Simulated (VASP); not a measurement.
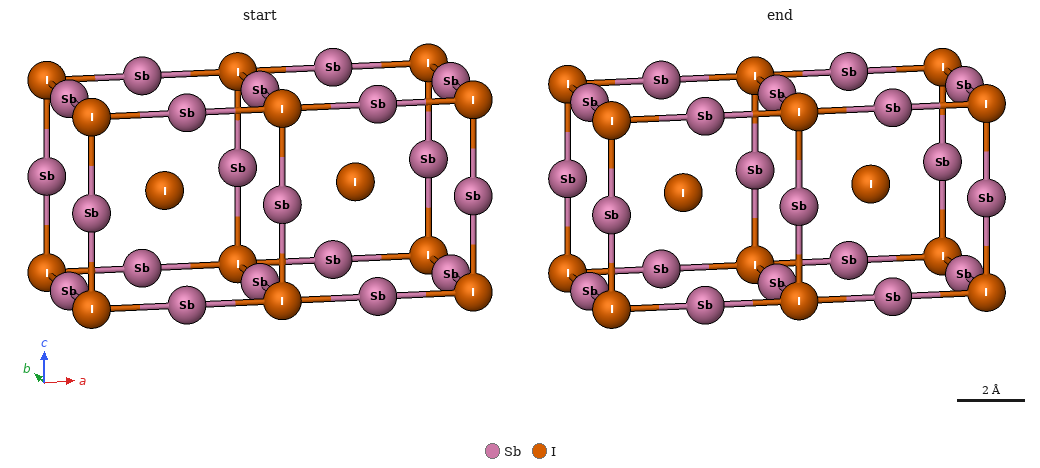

The structure of solid Sb$_{3}$I$_{2}$ (a generated structure, set up in Pm-3m) before (left) and after (right) a relaxation, at one scale.

A ball-and-stick model of the cell of the calculation, repeated 2 × 1 × 1 with one cell outlined, seen from a free direction.

The run lets cell and atoms move.

All numbers below come from VASP, Kohn-Sham DFT of a periodic cell, PBE, VASP PAW PBE potentials, recommended.

Input file:
```
  PREC = Accurate
  ENCUT = 600
  EDIFF = 1E-6
  ISMEAR = -1
  SIGMA = 0.05
  LREAL = F
  LASPH = T
  NELM = 100
  ALGO = Fast
  ISIF = 3
  LWAVE = F
  LCHARG = F
  GGA = PE
  IBRION = 2
  NSW = 40
  EDIFFG = -0.01
  PSTRESS = 20
```

Run as
```bash
cat potpaw_PBE.64/Sb/POTCAR potpaw_PBE.64/I/POTCAR > POTCAR
mpirun -np 1 vasp_std > vasp.out
```

Question: What changed between the two?

Answer: Over 2 geometry steps the energy rises by 77.9 meV per cell of the calculation. With the target pressure of 2 GPa, the enthalpy E + pV changes by −53.8 meV per cell of the calculation. All forces vanish by symmetry, so only the cell relaxes. The pressure goes from 0.43 to 2.00 GPa. No atom moves by more than 0.005 Å relative to the cell. The drawn cell changes as follows: a = b = c 5.873 → 5.770 Å (−1.8 %); the volume changes by −5.2 %. Some distances before and after: I–Sb 2.937 → 2.885 Å. The space group stays Pm-3m (No. 221).

Run time: the PBE cell relaxation behind this (5 atoms in its input) took 72 s on one MPI rank of Intel Xeon Platinum 8488C (Sapphire Rapids). The host was shared with other jobs.

Checking the settings:

The output of the VASP run above holds a warning:

```
Your highest band is occupied at some k-points! Unless you are
performing a calculation for an insulator or semiconductor, without
unoccupied bands, you have included TOO FEW BANDS!! Please increase
the parameter NBANDS in file INCAR to ensure that the highest band
is unoccupied at all k-points. It is always recommended to include
a few unoccupied bands to accelerate the convergence of
molecular-dynamics runs (even for insulators or semiconductors),
since the presence of unoccupied bands improves wavefunction
prediction and helps to suppress 'band-crossings'.
```

With 18 bands the highest one wasn't always empty. A run without an empty band can't tell whether further states should be occupied, and if they should, its results are off.

The run was repeated with this line in the INCAR, and nothing else changed:

```
NBANDS = 26
```

The warning no longer appears.

|  | first run | second run |
| --- | --- | --- |
| relaxed length of the first cell vector (Å) | 5.770 | 5.770 |

Here the values hardly move, which could only be known by checking. The table's cell vectors are those of the input file, which needn't be the axes named or drawn above.

Both runs used VASP 6.6.1, the later one in a build with local bug fixes. The second took 102 s on one core of an Intel Xeon 6975P-C, on a shared host.
